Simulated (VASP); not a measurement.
Geometry relaxation of Ga2PN (part 1 of 3)

Ga2PN (R3m, 4 atoms in the cell), computed with Kohn-Sham DFT of a periodic cell, LDA, VASP PAW LDA potentials, recommended, no spin polarisation (VASP 6.6.1).

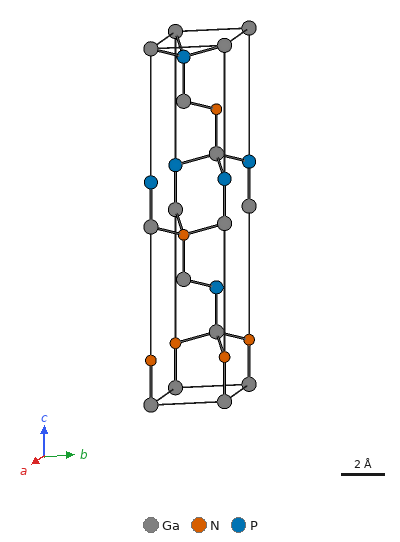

**Figure 1.** The structure as given in the input (ball-and-stick view of the cell 3 times as large as that of the calculation, set on its symmetry axes, seen slightly off an axis). Near neighbours in the crystal (not all of them lie inside the picture): Ga has 3 N at 2.16 Å and 1 P at 2.16 Å; Ga has 1 N at 2.16 Å and 3 P at 2.16 Å; N has 4 Ga at 2.16 Å; P has 4 Ga at 2.16 Å.

## INCAR
```
SYSTEM = Ga2PN
  PREC = Accurate
  ENCUT = 300
  EDIFF = 1E-6
  ISMEAR = 0
  SIGMA = 0.02
  LREAL = .False.
  LASPH = .True.
  NELM = 60
  ALGO = Normal
  ISIF = 3
  LWAVE = .False.
  LCHARG = .False.
  IBRION = 2
  NSW = 40
  EDIFFG = -0.01
```

## KPOINTS
```
Automatic mesh
0
Gamma
  4 4 4
  0 0 0
```

## POSCAR
```
Ga2PN
1.0
    0.0000000000     -2.4896565500     -2.4896565500
   -2.4896565500      0.0000000000     -2.4896565500
    2.4896565500      2.4896565500     -4.9793131000
Ga N P
2 1 1
Direct
    0.5000000000      0.5000000000      0.5000000000
    0.0000000000      0.0000000000      0.0000000000
    0.8750000000      0.8750000000      0.3750000000
    0.3750000000      0.3750000000      0.8750000000
```

Launched with:
```bash
cat potpaw_LDA.64/Ga_d/POTCAR potpaw_LDA.64/N/POTCAR potpaw_LDA.64/P/POTCAR > POTCAR
mpirun -np 1 vasp_std > vasp.out
```

## OSZICAR
```
N       E                     dE             d eps       ncg     rms          rms(c)
DAV:   1     0.203094041597E+03    0.20309E+03   -0.13755E+04   578   0.202E+03
DAV:   2     0.107010857022E+01   -0.20202E+03   -0.19776E+03   608   0.392E+02
DAV:   3    -0.235185308068E+02   -0.24589E+02   -0.24216E+02   698   0.122E+02
DAV:   4    -0.243882378092E+02   -0.86971E+00   -0.86742E+00   806   0.243E+01
DAV:   5    -0.244021695407E+02   -0.13932E-01   -0.13928E-01   724   0.250E+00    0.889E+00
DAV:   6    -0.225844372017E+02    0.18177E+01   -0.95314E+00  1004   0.376E+01    0.548E+00
DAV:   7    -0.224301712232E+02    0.15427E+00   -0.11213E+00   732   0.787E+00    0.306E+00
DAV:   8    -0.223876235052E+02    0.42548E-01   -0.43081E-01   744   0.462E+00    0.117E+00
DAV:   9    -0.223773039267E+02    0.10320E-01   -0.47538E-02   826   0.239E+00    0.853E-01
DAV:  10    -0.223770253522E+02    0.27857E-03   -0.11347E-02   702   0.723E-01    0.182E-01
DAV:  11    -0.223769348206E+02    0.90532E-04   -0.13173E-03   810   0.572E-01    0.641E-02
DAV:  12    -0.223769513528E+02   -0.16532E-04   -0.12917E-04   720   0.931E-02    0.152E-02
DAV:  13    -0.223769499409E+02    0.14119E-05   -0.94242E-06   730   0.309E-02    0.157E-02
DAV:  14    -0.223769495441E+02    0.39684E-06   -0.19815E-06   524   0.136E-02
   1 F= -.22376950E+02 E0= -.22376950E+02  d E =-.223769E+02
       N       E                     dE             d eps       ncg     rms          rms(c)
DAV:   1    -0.237876035275E+02   -0.14107E+01   -0.29324E+02   754   0.157E+02    0.802E+00
DAV:   2    -0.234554252877E+02    0.33218E+00   -0.88703E+00   816   0.405E+01    0.399E+00
DAV:   3    -0.232514128320E+02    0.20401E+00   -0.74301E-01   840   0.139E+01    0.188E+00
DAV:   4    -0.231879290517E+02    0.63484E-01   -0.24574E-01   898   0.615E+00    0.386E-01
DAV:   5    -0.231861595705E+02    0.17695E-02   -0.37698E-02   674   0.299E+00    0.226E-01
DAV:   6    -0.231857489789E+02    0.41059E-03   -0.36366E-03   856   0.700E-01    0.121E-01
DAV:   7    -0.231856687827E+02    0.80196E-04   -0.59150E-04   866   0.390E-01    0.518E-02
DAV:   8    -0.231856667558E+02    0.20268E-05   -0.20831E-04   770   0.175E-01    0.268E-02
DAV:   9    -0.231856678494E+02   -0.10936E-05   -0.18809E-05   748   0.852E-02    0.134E-02
DAV:  10    -0.231856676687E+02    0.18070E-06   -0.41086E-06   662   0.380E-02
   2 F= -.23185668E+02 E0= -.23185491E+02  d E =-.808718E+00
       N       E                     dE             d eps       ncg     rms          rms(c)
DAV:   1    -0.231885284847E+02   -0.28606E-02   -0.74764E-01   686   0.816E+00    0.431E-01
DAV:   2    -0.231883111954E+02    0.21729E-03   -0.40358E-02   812   0.291E+00    0.193E-01
DAV:   3    -0.231876701783E+02    0.64102E-03   -0.33622E-03   860   0.952E-01    0.778E-02
DAV:   4    -0.231875596770E+02    0.11050E-03   -0.88683E-04   838   0.315E-01    0.121E-02
DAV:   5    -0.231875564666E+02    0.32104E-05   -0.50389E-05   760   0.161E-01    0.109E-02
DAV:   6    -0.231875557739E+02    0.69274E-06   -0.64717E-06   728   0.253E-02
   3 F= -.23187556E+02 E0= -.23187379E+02  d E =-.810606E+00
       N       E                     dE             d eps       ncg     rms          rms(c)
DAV:   1    -0.235296836835E+02   -0.34213E+00   -0.18725E+01   736   0.641E+01    0.415E+00
DAV:   2    -0.233071294211E+02    0.22255E+00   -0.22064E+00   724   0.241E+01    0.184E+00
DAV:   3    -0.232301971114E+02    0.76932E-01   -0.26443E-01   978   0.787E+00    0.557E-01
DAV:   4    -0.232221728684E+02    0.80242E-02   -0.47411E-02   856   0.193E+00    0.244E-01
DAV:   5    -0.232208490248E+02    0.13238E-02   -0.75156E-03   734   0.994E-01    0.160E-01
DAV:   6    -0.232203610912E+02    0.48793E-03   -0.62075E-04   776   0.531E-01    0.814E-02
DAV:   7    -0.232202312165E+02    0.12987E-03   -0.23681E-04   854   0.183E-01    0.161E-02
DAV:   8    -0.232202338278E+02   -0.26113E-05   -0.39411E-05   668   0.556E-02    0.117E-02
DAV:   9    -0.232202336824E+02    0.14544E-06   -0.33124E-06   664   0.308E-02
   4 F= -.23220234E+02 E0= -.23219962E+02  d E =-.326779E-01
       N       E                     dE             d eps       ncg     rms          rms(c)
DAV:   1    -0.232696684787E+02   -0.49435E-01   -0.19752E+00   732   0.188E+01    0.150E+00
DAV:   2    -0.232406847305E+02    0.28984E-01   -0.23847E-01   784   0.866E+00    0.628E-01
DAV:   3    -0.232325794080E+02    0.81053E-02   -0.23981E-02  1034   0.228E+00    0.247E-01
DAV:   4    -0.232307271245E+02    0.18523E-02   -0.33366E-03   872   0.105E+00    0.939E-02
DAV:   5    -0.232303729066E+02    0.35422E-03   -0.73164E-04   688   0.298E-01    0.254E-02
DAV:   6    -0.232303480550E+02    0.24852E-04   -0.98713E-05   772   0.113E-01    0.172E-02
DAV:   7    -0.232303462066E+02    0.18485E-05   -0.65548E-06   746   0.259E-02    0.114E-02
DAV:   8    -0.232303454559E+02    0.75064E-06   -0.11324E-06   400   0.309E-02
   5 F= -.23230345E+02 E0= -.23230076E+02  d E =-.427897E-01
       N       E                     dE             d eps       ncg     rms          rms(c)
DAV:   1    -0.233322517941E+02   -0.10191E+00   -0.24896E+00   706   0.191E+01    0.188E+00
DAV:   2    -0.232714257418E+02    0.60826E-01   -0.26920E-01   746   0.945E+00    0.954E-01
DAV:   3    -0.232476759612E+02    0.23750E-01   -0.48539E-02   964   0.347E+00    0.315E-01
DAV:   4    -0.232457875645E+02    0.18884E-02   -0.10513E-02   668   0.111E+00    0.866E-02
DAV:   5    -0.232457444466E+02    0.43118E-04   -0.12106E-03   626   0.360E-01    0.486E-02
DAV:   6    -0.232457268383E+02    0.17608E-04   -0.10567E-04   936   0.176E-01    0.115E-02
DAV:   7    -0.232457262655E+02    0.57287E-06   -0.16075E-05   838   0.838E-02    0.789E-03
DAV:   8    -0.232457262287E+02    0.36765E-07   -0.21481E-06   582   0.188E-02
   6 F= -.23245726E+02 E0= -.23245526E+02  d E =-.153808E-01
       N       E                     dE             d eps       ncg     rms          rms(c)
DAV:   1    -0.232459710826E+02   -0.24482E-03   -0.58392E-03   712   0.949E-01    0.910E-02
DAV:   2    -0.232458282408E+02    0.14284E-03   -0.64467E-04   778   0.460E-01    0.460E-02
DAV:   3    -0.232457718514E+02    0.56389E-04   -0.10977E-04  1006   0.160E-01    0.143E-02
DAV:   4    -0.232457679414E+02    0.39100E-05   -0.23207E-05   686   0.505E-02    0.398E-03
DAV:   5    -0.232457679016E+02    0.39798E-07   -0.23362E-06   466   0.163E-02
   7 F= -.23245768E+02 E0= -.23245576E+02  d E =-.154224E-01
       N       E                     dE             d eps       ncg     rms          rms(c)
DAV:   1    -0.232458898595E+02   -0.12192E-03   -0.47051E-01   572   0.546E+00    0.196E-01
DAV:   2    -0.232469129211E+02   -0.10231E-02   -0.17734E-02   800   0.137E+00    0.104E-01
DAV:   3    -0.232467707760E+02    0.14215E-03   -0.80527E-04   912   0.334E-01    0.449E-02
DAV:   4    -0.232467270337E+02    0.43742E-04   -0.13030E-04   760   0.111E-01    0.140E-02
DAV:   5    -0.232467260149E+02    0.10188E-05   -0.16615E-05   652   0.420E-02    0.775E-03
DAV:   6    -0.232467257982E+02    0.21669E-06   -0.12640E-06   456   0.181E-02
   8 F= -.23246726E+02 E0= -.23246545E+02  d E =-.957897E-03
       N       E                     dE             d eps       ncg     rms          rms(c)
DAV:   1    -0.232467725160E+02   -0.46501E-04   -0.22526E-02   572   0.120E+00    0.427E-02
DAV:   2    -0.232468174856E+02   -0.44970E-04   -0.81125E-04   742   0.306E-01    0.224E-02
DAV:   3    -0.232468120496E+02    0.54361E-05   -0.50980E-05   878   0.768E-02    0.971E-03
DAV:   4    -0.232468100847E+02    0.19648E-05   -0.62167E-06   732   0.262E-02    0.285E-03
DAV:   5    -0.232468100562E+02    0.28529E-07   -0.80474E-07   358   0.102E-02
   9 F= -.23246810E+02 E0= -.23246633E+02  d E =-.104215E-02
       N       E                     dE             d eps       ncg     rms          rms(c)
DAV:   1    -0.232483757825E+02   -0.15657E-02   -0.63150E-02   602   0.277E+00    0.239E-01
DAV:   2    -0.232474653939E+02    0.91039E-03   -0.46525E-03   754   0.121E+00    0.120E-01
DAV:   3    -0.232470812053E+02    0.38419E-03   -0.75402E-04   848   0.408E-01    0.386E-02
DAV:   4    -0.232470555584E+02    0.25647E-04   -0.16886E-04   786   0.163E-01    0.976E-03
DAV:   5    -0.232470551669E+02    0.39142E-06   -0.19519E-05   738   0.503E-02    0.483E-03
DAV:   6    -0.232470549401E+02    0.22688E-06   -0.14428E-06   424   0.197E-02
  10 F= -.23247055E+02 E0= -.23246876E+02  d E =-.244884E-03
       N       E                     dE             d eps       ncg     rms          rms(c)
DAV:   1    -0.232470688342E+02   -0.13667E-04   -0.61880E-04   602   0.274E-01    0.235E-02
DAV:   2    -0.232470599941E+02    0.88401E-05   -0.45874E-05   738   0.122E-01    0.118E-02
DAV:   3    -0.232470562528E+02    0.37414E-05   -0.73691E-06   766   0.404E-02    0.376E-03
DAV:   4    -0.232470559960E+02    0.25680E-06   -0.15683E-06   356   0.174E-02
  11 F= -.23247056E+02 E0= -.23246878E+02  d E =-.245940E-03
       N       E                     dE             d eps       ncg     rms          rms(c)
DAV:   1    -0.232470566816E+02   -0.42880E-06   -0.21092E-05   608   0.524E-02    0.431E-03
DAV:   2    -0.232470563537E+02    0.32790E-06   -0.14565E-06   310   0.236E-02
  12 F= -.23247056E+02 E0= -.23246878E+02  d E =-.246297E-03
       N       E                     dE             d eps       ncg     rms          rms(c)
DAV:   1    -0.232470584906E+02   -0.18090E-05   -0.10392E-04   620   0.111E-01    0.101E-02
DAV:   2    -0.232470568113E+02    0.16793E-05   -0.73922E-06   726   0.488E-02    0.523E-03
DAV:   3    -0.232470560652E+02    0.74603E-06   -0.97238E-07   316   0.174E-02
  13 F= -.23247056E+02 E0= -.23246877E+02  d E =-.246009E-03
       N       E                     dE             d eps       ncg     rms          rms(c)
DAV:   1    -0.232470569446E+02   -0.13337E-06   -0.32406E-05   602   0.586E-02    0.536E-03
DAV:   2    -0.232470564606E+02    0.48403E-06   -0.24053E-06   444   0.290E-02
  14 F= -.23247056E+02 E0= -.23246878E+02  d E =-.246404E-03
       N       E                     dE             d eps       ncg     rms          rms(c)
DAV:   1    -0.232470746722E+02   -0.17728E-04   -0.67068E-03   586   0.706E-01    0.363E-02
DAV:   2    -0.232470753704E+02   -0.69815E-06   -0.27590E-04   808   0.222E-01    0.161E-02
DAV:   3    -0.232470697234E+02    0.56469E-05   -0.24146E-05   828   0.656E-02    0.595E-03
DAV:   4    -0.232470688949E+02    0.82849E-06   -0.41788E-06   702   0.247E-02
  15 F= -.23247069E+02 E0= -.23246892E+02  d E =-.124343E-04
```

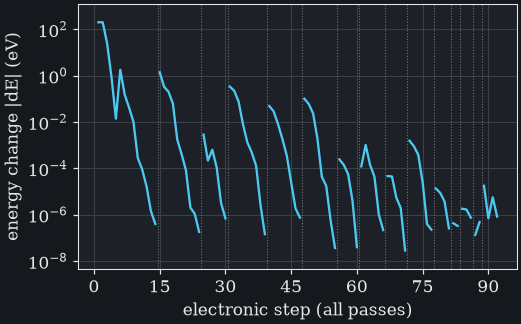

**Figure 2.** Convergence of the self-consistent field: energy change |dE| against the electronic step. Each stretch between dotted lines is the SCF of one geometry step of a relaxation. The 15 ionic steps take 2 to 14 electronic steps each. The density is held fixed in the first few steps, and dE rises again when its update begins.

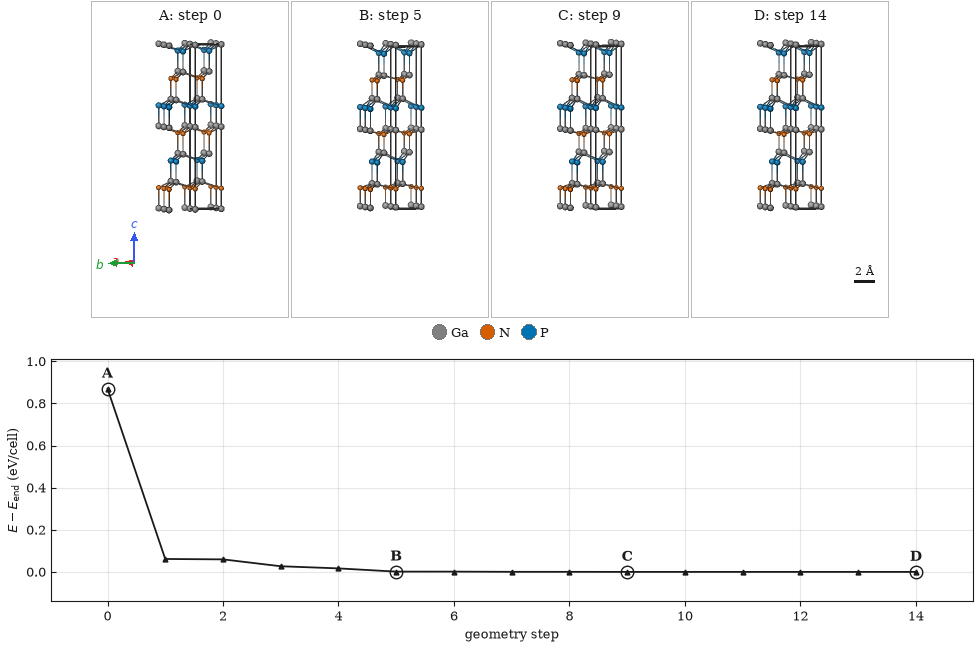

**Figure 3.** Frames of the relaxation (ball-and-stick view of the cell 3 times as large as that of the calculation, set on its symmetry axes, repeated 2 × 2 × 1, seen at an oblique angle) above the curves, on which the letters mark them (steps are counted from 0).

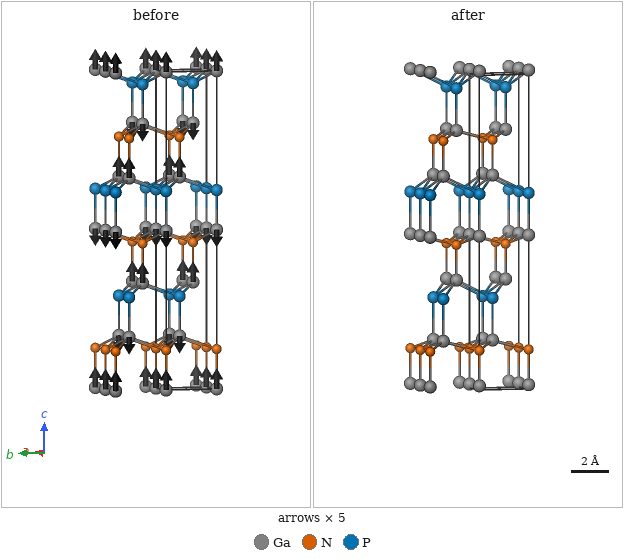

**Figure 4.** Before (left) and after (right) the relaxation, at one scale (ball-and-stick view of the cell 3 times as large as that of the calculation, set on its symmetry axes, repeated 2 × 2 × 1, seen at an oblique angle). The black arrows give the displacements (without the part carried along by the change of the cell), magnified 5 times. Over 14 geometry steps the energy falls by 0.870 eV per cell of the calculation. Largest force component: 2.2 eV/Å at the start, 0.005 eV/Å at the end. The largest move relative to the cell is that of Ga2, 0.22 Å. By element the largest moves are Ga 0.22 Å, P 0.04 Å. N stays in place. The volume changes by −6.0 %, with a = b 3.521 → 3.433 Å (−2.5 %), c 17.249 → 17.064 Å (−1.1 %). Among the contacts that change: Ga2–N3 2.156 → 1.912 Å, Ga1–P4 2.156 → 2.285 Å, Ga1–N3 2.156 → 2.048 Å, Ga2–P4 2.156 → 2.208 Å. Among the angles that change: Ga2–P4–Ga2 109.5° → 102.0°, P4–Ga2–P4 109.5° → 102.0°, Ga1–P4–Ga2 109.5° → 116.2°. The space group stays R3m (No. 160). (Atoms are counted from 1 in the order of the input.)

## Parts of OUTCAR
```
SYSTEM = Ga2PN
   PREC = Accurate
   ENCUT = 300
   EDIFF = 1E-6
   ISMEAR = 0
   LREAL = .False.
   LASPH = .True.
   NELM = 60
   ISIF = 3
   IBRION = 2
   NSW = 40
   EDIFFG = -0.01

 ion  position               nearest neighbor table
   1  0.500  0.500  0.500-   3 2.16   4 2.16   3 2.16   3 2.16
   2  0.000  0.000  0.000-   3 2.16   4 2.16   4 2.16   4 2.16
   3  0.875  0.875  0.375-   1 2.16   1 2.16   1 2.16   2 2.16
   4  0.375  0.375  0.875-   2 2.16   2 2.16   1 2.16   2 2.16

  LATTYP: Found a trigonal (rhomboedric) cell.
 ALAT       =     6.0983881823
 COS(alpha) =     0.8333333333

  Lattice vectors:

 A1 = (   2.4896565500,   4.9793131000,  -2.4896565500)
 A2 = (   4.9793131000,   2.4896565500,  -2.4896565500)
 A3 = (   2.4896565500,   2.4896565500,  -4.9793131000)

Analysis of symmetry for initial positions (statically):
=====================================================================
 Subroutine PRICEL returns:
 Original cell was already a primitive cell.

 Routine SETGRP: Setting up the symmetry group for a
 trigonal (rhombohedral) supercell.

 Subroutine GETGRP returns: Found  6 space group operations
 (whereof  6 operations were pure point group operations)
 out of a pool of 12 trial point group operations.

The static configuration has the point symmetry C_3v.

Analysis of symmetry for dynamics (positions and initial velocities):
=====================================================================
 Subroutine PRICEL returns:
 Original cell was already a primitive cell.

 Routine SETGRP: Setting up the symmetry group for a
 trigonal (rhombohedral) supercell.

 Subroutine GETGRP returns: Found  6 space group operations
 (whereof  6 operations were pure point group operations)
 out of a pool of 12 trial point group operations.

The dynamic configuration has the point symmetry C_3v.

 Subroutine INISYM returns: Found  6 space group operations
 (whereof  6 operations are pure point group operations),
 and found     1 'primitive' translations

----------------------------------------------------------------------------------------

                                     Primitive cell

  volume of cell :      61.7274

  direct lattice vectors                    reciprocal lattice vectors
     0.000000000 -2.489656550 -2.489656550     0.100415457 -0.301246371 -0.100415457
    -2.489656550  0.000000000 -2.489656550    -0.301246371  0.100415457 -0.100415457
     2.489656550  2.489656550 -4.979313100     0.100415457  0.100415457 -0.100415457
```

(Continued in part 2 of 3.)

Timing: the LDA cell relaxation behind this (4 atoms in its input) took 28 s of wall time on one MPI rank of Intel Xeon 6975P-C (Granite Rapids). The host was shared, so the time is rough.

Checking the settings:

A setting needs another look in the VASP run above. ENCUT = 300 eV lies below the default cutoff (ENMAX) of the N potential. An incomplete basis shows most in the stress, where it acts as a false pressure (Pulay stress), and so also in a relaxed cell. The usual choice for stresses is about 1.3 times the largest ENMAX.

So the calculation was run again with this line in the INCAR, all else as before:

```
ENCUT = 520
```

|  | first run | second run |
| --- | --- | --- |
| relaxed volume per atom (Å³) | 14.51 | 15.23 |
| relaxed length of the first cell vector (Å) | 3.433 | 3.491 |
| relaxed length of the third cell vector (Å) | 6.023 | 6.115 |

With the change the relaxed volume per atom grows by 0.72 Å³ (5.0 %). As far as this setting goes, the second run's values are the better ones. The other settings and the input cell are as before, and weren't tested.

Both runs used VASP 6.6.1, the later one in a build with local bug fixes that don't change this comparison. The second took 131 s on one core of an Intel Xeon Platinum 8259CL, on a shared host.
